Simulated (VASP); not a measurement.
Geometry relaxation of WC (part 2 of 3)

Continued. System: WC (P-6m2, 2 atoms in the cell). Method: Kohn-Sham DFT of a periodic cell, PBE, VASP PAW PBE potentials, recommended, no spin polarisation (VASP 6.6.1); cutoff 350 eV, 18×18×14 k-mesh, Gaussian smearing of 0.1 eV. The structure derives from an entry of the Crystallography Open Database.

Geometry of the input (Å; fractional positions):
```
2.9065  0.0000  0.0000
-1.4532  2.5171  0.0000
0.0000  0.0000  2.8366
W  0.0000  0.0000  0.0000
C  0.6667  0.3333  0.5000
```

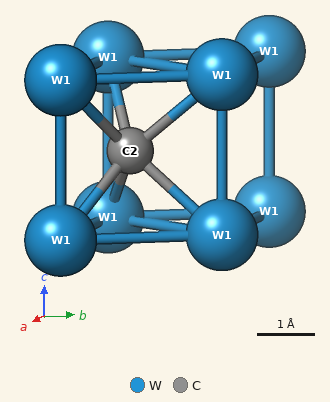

The geometry at step 2, counting from 0 (ball-and-stick view of the cell of the calculation, seen slightly off an axis; atoms are numbered from 1 in the order of the input).

Parts of OUTCAR, continued
```
  FORCE on cell =-STRESS in cart. coord.  units (eV):
  Direction    XX          YY          ZZ          XY          YZ          ZX
  --------------------------------------------------------------------------------------
  -------------------------------------------------------------------------------------
  Total       -1.0499891     -1.0499891     -1.2772273      0.0000000      0.0000000     -0.0000000
  in kB      -78.7821968    -78.7821970    -95.8322086      0.0000000      0.0000000     -0.0000000
  external PRESSURE =     -84.4655341 kB  Pullay stress =       0.0000000 kB

 VOLUME and BASIS-vectors are now :
 -----------------------------------------------------------------------------
  energy-cutoff  :      350.00
  volume of cell :       21.35
      direct lattice vectors                 reciprocal lattice vectors
     2.934303319  0.000000000  0.000000000     0.340796397  0.196758891  0.000000000
    -1.467151659  2.541181221 -0.000000000     0.000000000  0.393517783  0.000000000
     0.000000000 -0.000000000  2.863694193     0.000000000  0.000000000  0.349199297

 POSITION                                       TOTAL-FORCE (eV/Angst)
 -----------------------------------------------------------------------------------
     -1.46715      2.54118     -0.00000         0.000000     -0.000000      0.000000
      1.46715      0.84706      1.43185        -0.000000      0.000000      0.000000
 -----------------------------------------------------------------------------------
    total drift:                               -0.000004      0.000002      0.000000

  FREE ENERGIE OF THE ION-ELECTRON SYSTEM (eV)
  ---------------------------------------------------
  free  energy   TOTEN  =       -22.4376952143 eV

  energy  without entropy=      -22.4362727028  energy(sigma->0) =      -22.43698396

--------------------------------------- Ionic step        3  -------------------------------------------

 number of electron      17.9999992 magnetization

------------------------ aborting loop because EDIFF is reached ----------------------------------------

  FORCE on cell =-STRESS in cart. coord.  units (eV):
  Direction    XX          YY          ZZ          XY          YZ          ZX
  --------------------------------------------------------------------------------------
  -------------------------------------------------------------------------------------
  Total        0.0168284      0.0168284     -0.0430061      0.0000000      0.0000000      0.0000000
  in kB        1.2897463      1.2897463     -3.2960375      0.0000000      0.0000000      0.0000000
  external PRESSURE =      -0.2388483 kB  Pullay stress =       0.0000000 kB

 VOLUME and BASIS-vectors are now :
 -----------------------------------------------------------------------------
  energy-cutoff  :      350.00
  volume of cell :       20.90
      direct lattice vectors                 reciprocal lattice vectors
     2.913604871  0.000000000  0.000000000     0.343217438  0.198156680  0.000000000
    -1.456802436  2.523255839 -0.000000000     0.000000000  0.396313360  0.000000000
     0.000000000 -0.000000000  2.843523661     0.000000000  0.000000000  0.351676342

 POSITION                                       TOTAL-FORCE (eV/Angst)
 -----------------------------------------------------------------------------------
      0.00000     -0.00000      0.00000         0.000000      0.000000      0.000000
      1.45680      0.84109      1.42176         0.000000     -0.000000     -0.000000
 -----------------------------------------------------------------------------------
    total drift:                               -0.000003      0.000002      0.000000

  FREE ENERGIE OF THE ION-ELECTRON SYSTEM (eV)
  ---------------------------------------------------
  free  energy   TOTEN  =       -22.4497753375 eV

  energy  without entropy=      -22.4484161696  energy(sigma->0) =      -22.44909575

--------------------------------------- Ionic step        4  -------------------------------------------

 number of electron      17.9999992 magnetization

------------------------ aborting loop because EDIFF is reached ----------------------------------------

  FORCE on cell =-STRESS in cart. coord.  units (eV):
  Direction    XX          YY          ZZ          XY          YZ          ZX
  --------------------------------------------------------------------------------------
  -------------------------------------------------------------------------------------
  Total        0.0237322      0.0237322     -0.0347933      0.0000000      0.0000000      0.0000000
  in kB        1.8191289      1.8191289     -2.6669868      0.0000000      0.0000000      0.0000000
  external PRESSURE =       0.3237570 kB  Pullay stress =       0.0000000 kB

 VOLUME and BASIS-vectors are now :
 -----------------------------------------------------------------------------
  energy-cutoff  :      350.00
  volume of cell :       20.90
      direct lattice vectors                 reciprocal lattice vectors
     2.913462774  0.000000000  0.000000000     0.343234178  0.198166345  0.000000000
    -1.456731387  2.523132779 -0.000000000     0.000000000  0.396332689  0.000000000
     0.000000000 -0.000000000  2.843385188     0.000000000  0.000000000  0.351693469

 POSITION                                       TOTAL-FORCE (eV/Angst)
 -----------------------------------------------------------------------------------
      0.00000      0.00000      0.00000        -0.000000     -0.000000      0.000000
      1.45673      0.84104      1.42169         0.000000      0.000000      0.000000
 -----------------------------------------------------------------------------------
    total drift:                               -0.000003      0.000002      0.000000

  FREE ENERGIE OF THE ION-ELECTRON SYSTEM (eV)
  ---------------------------------------------------
  free  energy   TOTEN  =       -22.4497750411 eV

  energy  without entropy=      -22.4484163834  energy(sigma->0) =      -22.44909571

--------------------------------------- Ionic step        5  -------------------------------------------

 number of electron      17.9999992 magnetization

------------------------ aborting loop because EDIFF is reached ----------------------------------------

  FORCE on cell =-STRESS in cart. coord.  units (eV):
  Direction    XX          YY          ZZ          XY          YZ          ZX
  --------------------------------------------------------------------------------------
  -------------------------------------------------------------------------------------
  Total       -0.0139742     -0.0139742      0.0448770     -0.0000000      0.0000000     -0.0000000
  in kB       -1.0710239     -1.0710239      3.4395124     -0.0000000      0.0000000     -0.0000000
  external PRESSURE =       0.4324882 kB  Pullay stress =       0.0000000 kB

 VOLUME and BASIS-vectors are now :
 -----------------------------------------------------------------------------
  energy-cutoff  :      350.00
  volume of cell :       20.90
      direct lattice vectors                 reciprocal lattice vectors
     2.914744417  0.000000000  0.000000000     0.343083254  0.198079209 -0.000000000
    -1.457372208  2.524242714 -0.000000000    -0.000000000  0.396158418 -0.000000000
     0.000000000  0.000000000  2.841223920    -0.000000000  0.000000000  0.351960996

 POSITION                                       TOTAL-FORCE (eV/Angst)
 -----------------------------------------------------------------------------------
      0.00000      0.00000      0.00000         0.000000      0.000000     -0.000000
      1.45737      0.84141      1.42061        -0.000000     -0.000000      0.000000
 -----------------------------------------------------------------------------------
    total drift:                               -0.000003      0.000002      0.000000

  FREE ENERGIE OF THE ION-ELECTRON SYSTEM (eV)
  ---------------------------------------------------
  free  energy   TOTEN  =       -22.4497757350 eV

  energy  without entropy=      -22.4484097247  energy(sigma->0) =      -22.44909273

--------------------------------------- Ionic step        6  -------------------------------------------

 number of electron      17.9999992 magnetization

------------------------ aborting loop because EDIFF is reached ----------------------------------------

  FORCE on cell =-STRESS in cart. coord.  units (eV):
  Direction    XX          YY          ZZ          XY          YZ          ZX
  --------------------------------------------------------------------------------------
  -------------------------------------------------------------------------------------
  Total        0.0063432      0.0063432      0.0067878      0.0000000      0.0000000     -0.0000000
  in kB        0.4861949      0.4861949      0.5202668      0.0000000      0.0000000     -0.0000000
  external PRESSURE =       0.4975522 kB  Pullay stress =       0.0000000 kB

 VOLUME and BASIS-vectors are now :
 -----------------------------------------------------------------------------
  energy-cutoff  :      350.00
  volume of cell :       20.90
      direct lattice vectors                 reciprocal lattice vectors
     2.914109889  0.000000000  0.000000000     0.343157958  0.198122339 -0.000000000
    -1.457054945  2.523693197 -0.000000000    -0.000000000  0.396244679 -0.000000000
     0.000000000  0.000000000  2.842293940    -0.000000000  0.000000000  0.351828495

 POSITION                                       TOTAL-FORCE (eV/Angst)
 -----------------------------------------------------------------------------------
      0.00000      0.00000      0.00000         0.000000     -0.000000     -0.000000
      1.45705      0.84123      1.42115        -0.000000      0.000000      0.000000
 -----------------------------------------------------------------------------------
    total drift:                               -0.000003      0.000002      0.000000

  FREE ENERGIE OF THE ION-ELECTRON SYSTEM (eV)
  ---------------------------------------------------
  free  energy   TOTEN  =       -22.4497870396 eV

  energy  without entropy=      -22.4484248723  energy(sigma->0) =      -22.44910596

--------------------------------------- Ionic step        7  -------------------------------------------

 number of electron      17.9999992 magnetization

------------------------ aborting loop because EDIFF is reached ----------------------------------------

  FORCE on cell =-STRESS in cart. coord.  units (eV):
  Direction    XX          YY          ZZ          XY          YZ          ZX
  --------------------------------------------------------------------------------------
  -------------------------------------------------------------------------------------
  Total       -0.0137067     -0.0137067     -0.0140486      0.0000000      0.0000000      0.0000000
  in kB       -1.0502055     -1.0502055     -1.0764004      0.0000000      0.0000000      0.0000000
  external PRESSURE =      -1.0589371 kB  Pullay stress =       0.0000000 kB

 VOLUME and BASIS-vectors are now :
 -----------------------------------------------------------------------------
  energy-cutoff  :      350.00
  volume of cell :       20.91
      direct lattice vectors                 reciprocal lattice vectors
     2.914481857  0.000000000 -0.000000000     0.343114162  0.198097053 -0.000000000
    -1.457240928  2.524015331 -0.000000000    -0.000000000  0.396194107 -0.000000000
    -0.000000000  0.000000000  2.842599033     0.000000000  0.000000000  0.351790734

 POSITION                                       TOTAL-FORCE (eV/Angst)
 -----------------------------------------------------------------------------------
     -1.45724      2.52402      2.84260         0.000000      0.000000      0.000000
      1.45724      0.84134      1.42130        -0.000000     -0.000000     -0.000000
 -----------------------------------------------------------------------------------
    total drift:                               -0.000003      0.000002      0.000000

  FREE ENERGIE OF THE ION-ELECTRON SYSTEM (eV)
  ---------------------------------------------------
  free  energy   TOTEN  =       -22.4497853116 eV

  energy  without entropy=      -22.4484216503  energy(sigma->0) =      -22.44910348

--------------------------------------- Ionic step        8  -------------------------------------------

 number of electron      17.9999992 magnetization

 Free energy of the ion-electron system (eV)
  ---------------------------------------------------
  ext. energy  EPLUGINS =         0.00000000
  ---------------------------------------------------
  free energy    TOTEN  =       -22.44978708 eV

  energy without entropy =      -22.44842434  energy(sigma->0) =      -22.44910571

 E-fermi :  10.9682     XC(G=0): -13.7598

 val. band max:       10.9639987646   @ k =   0.4444   0.0000   0.5000
 cond. band min:      10.9839418219   @ k =   0.4444   0.0556   0.4286
 fundamental gap:      0.0199430573
 Fermi energy:        10.9682066950

 k-point     1 :       0.0000    0.0000    0.0000
  band No.  band energies     occupation
      1     -63.0391      2.00000
      2     -27.0185      2.00000
      3     -26.9226      2.00000
      4     -26.9226      2.00000
      5      -3.4332      2.00000
      6       6.7081      2.00000
      7       7.6697      2.00000
      8       7.6697      2.00000
      9      11.0738      0.13521
     10      14.1809      0.00000
     11      14.1809      0.00000
     12      16.5774      0.00000
     13      16.5774      0.00000

 k-point     2 :       0.0556    0.0000    0.0000
  band No.  band energies     occupation
      1     -63.0374      2.00000
      2     -27.0153      2.00000
      3     -26.9478      2.00000
      4     -26.9284      2.00000
      5      -3.3525      2.00000
      6       6.7384      2.00000
      7       7.5494      2.00000
      8       7.7451      2.00000
      9      10.8186      1.96560
     10      14.1516      0.00000
     11      14.4641      0.00000
     12      16.4008      0.00000
     13      16.5191      0.00000

 k-point     3 :       0.1111    0.0000    0.0000
  band No.  band energies     occupation
      1     -63.0325      2.00000
      2     -27.0198      2.00000
      3     -27.0060      2.00000
      4     -26.9447      2.00000
      5      -3.1168      2.00000
      6       6.7068      2.00000
      7       7.3515      2.00000
      8       7.9648      2.00000
      9      10.2454      2.00000
     10      14.0684      0.00000
     11      15.1089      0.00000
     12      15.9448      0.00000
     13      16.3580      0.00000

 k-point     4 :       0.1667    0.0000    0.0000
  band No.  band energies     occupation
      1     -63.0249      2.00000
      2     -27.1287      2.00000
      3     -26.9917      2.00000
      4     -26.9697      2.00000
      5      -2.7442      2.00000
      6       6.3294      2.00000
      7       7.4404      2.00000
      8       8.3137      2.00000
      9       9.5993      2.00000
     10      13.9443      0.00000
     11      15.3709      0.00000
     12      15.8532      0.00000
     13      16.1401      0.00000

 k-point     5 :       0.2222    0.0000    0.0000
  band No.  band energies     occupation
      1     -63.0158      2.00000
      2     -27.2599      2.00000
      3     -27.0001      2.00000
      4     -26.9742      2.00000
      5      -2.2640      2.00000
      6       5.7764      2.00000
      7       7.6699      2.00000
      8       8.7584      2.00000
      9       8.9759      2.00000
     10      13.7967      0.00000
     11      14.8333      0.00000
     12      15.9103      0.00000
     13      16.5387      0.00000

 [... the levels of 18 k-points are left out ...]

 k-point    24 :       0.3889    0.1111    0.0000
  band No.  band energies     occupation
      1     -62.9830      2.00000
      2     -27.6636      2.00000
      3     -27.1613      2.00000
      4     -26.9106      2.00000
      5      -0.0908      2.00000
      6       4.1371      2.00000
      7       7.3992      2.00000
      8       7.5004      2.00000
      9      10.4820      2.00000
     10      12.7927      0.00000
     11      14.5081      0.00000
     12      15.7371      0.00000
     13      18.4650      0.00000

 [... further k-points ...]

------------------------ aborting loop because EDIFF is reached ----------------------------------------

  FORCE on cell =-STRESS in cart. coord.  units (eV):
  Direction    XX          YY          ZZ          XY          YZ          ZX
  --------------------------------------------------------------------------------------
  -------------------------------------------------------------------------------------
  Total       -0.0028880     -0.0028880     -0.0025259      0.0000000      0.0000000      0.0000000
  in kB       -0.2213320     -0.2213320     -0.1935791      0.0000000      0.0000000      0.0000000
  external PRESSURE =      -0.2120810 kB  Pullay stress =       0.0000000 kB

 VOLUME and BASIS-vectors are now :
 -----------------------------------------------------------------------------
  energy-cutoff  :      350.00
  volume of cell :       20.91
      direct lattice vectors                 reciprocal lattice vectors
     2.914228632  0.000000000  0.000000000     0.343143976  0.198114267 -0.000000000
    -1.457114316  2.523796032 -0.000000000    -0.000000000  0.396228533 -0.000000000
     0.000000000  0.000000000  2.842391335    -0.000000000  0.000000000  0.351816440

 POSITION                                       TOTAL-FORCE (eV/Angst)
 -----------------------------------------------------------------------------------
      0.00000      0.00000      0.00000         0.000000     -0.000000      0.000000
      1.45711      0.84127      1.42120        -0.000000      0.000000     -0.000000
 -----------------------------------------------------------------------------------
    total drift:                               -0.000003      0.000002      0.000000

  FREE ENERGIE OF THE ION-ELECTRON SYSTEM (eV)
  ---------------------------------------------------
  free  energy   TOTEN  =       -22.4497870823 eV

  energy  without entropy=      -22.4484243366  energy(sigma->0) =      -22.44910571

 reached required accuracy - stopping structural energy minimisation
```

CONTCAR
```
WC
   1.00000000000000
     2.9142286318147090    0.0000000000000000    0.0000000000000000
    -1.4571143159073545    2.5237960315191668   -0.0000000000000000
     0.0000000000000000    0.0000000000000000    2.8423913348081329
  W               C
     1     1
Direct
     0.0000000000000000    0.0000000000000000    0.0000000000000000
     0.6666666699999979    0.3333333300000021    0.5000000000000000

  0.00000000E+00  0.00000000E+00  0.00000000E+00
  0.00000000E+00  0.00000000E+00  0.00000000E+00
```

Trajectory as extended XYZ (Å, eV, eV/Å), 8 frames, from step=0 to step=7
```
2
Lattice="2.9065 0.0000 0.0000 -1.4532 2.5171 0.0000 0.0000 0.0000 2.8366" Properties=species:S:1:pos:R:3:forces:R:3 step=0 energy=-22.44834
W     0.0000    0.0000    0.0000    0.0000   0.0000   0.0000
C     1.4532    0.8390    1.4183    0.0000   0.0000   0.0000
2
Lattice="2.9343 0.0000 0.0000 -1.4672 2.5412 -0.0000 0.0000 -0.0000 2.8637" Properties=species:S:1:pos:R:3:forces:R:3 step=1 energy=-22.43770
W    -1.4672    2.5412    0.0000    0.0000   0.0000   0.0000
C     1.4672    0.8471    1.4318    0.0000   0.0000   0.0000
2
Lattice="2.9136 0.0000 0.0000 -1.4568 2.5233 -0.0000 0.0000 -0.0000 2.8435" Properties=species:S:1:pos:R:3:forces:R:3 step=2 energy=-22.44978
W     0.0000    0.0000    0.0000    0.0000   0.0000   0.0000
C     1.4568    0.8411    1.4218    0.0000   0.0000   0.0000
2
Lattice="2.9135 0.0000 0.0000 -1.4567 2.5231 -0.0000 0.0000 -0.0000 2.8434" Properties=species:S:1:pos:R:3:forces:R:3 step=3 energy=-22.44978
W     0.0000    0.0000    0.0000    0.0000   0.0000   0.0000
C     1.4567    0.8410    1.4217    0.0000   0.0000   0.0000
2
Lattice="2.9147 0.0000 0.0000 -1.4574 2.5242 -0.0000 0.0000 0.0000 2.8412" Properties=species:S:1:pos:R:3:forces:R:3 step=4 energy=-22.44978
W     0.0000    0.0000    0.0000    0.0000   0.0000   0.0000
C     1.4574    0.8414    1.4206    0.0000   0.0000   0.0000
```

(Continued in part 3 of 3.)

Run time: the PBE cell relaxation behind this (2 atoms in its input) needed 2.1 min of wall time on one MPI rank of Intel Xeon Platinum 8259CL (Skylake/Cascade Lake). Command: `mpirun -np 1 vasp_std > vasp.out`. The host was shared with other jobs.

Refining the calculation:

A setting needs another look in the VASP run above. ENCUT = 350 eV lies below the default cutoff (ENMAX) of the C potential. An incomplete basis shows most in the stress, where it acts as a false pressure (Pulay stress), and so also in a relaxed cell. The usual choice for stresses is about 1.3 times the largest ENMAX.

The run was repeated with this line in the INCAR, all else as before:

```
ENCUT = 520
```

|  | first run | second run |
| --- | --- | --- |
| relaxed volume per atom (Å³) | 10.45 | 10.55 |

With the change the relaxed volume per atom grows by 0.10 Å³ (1.0 %). As far as this setting goes, the second run's values are the better ones. The other settings and the input cell are as before, and weren't tested.

Both runs used VASP 6.6.1, the later one in a build with local bug fixes that don't change this comparison. The second took 268 s on one core of an Intel Xeon Platinum 8375C, on a shared host.
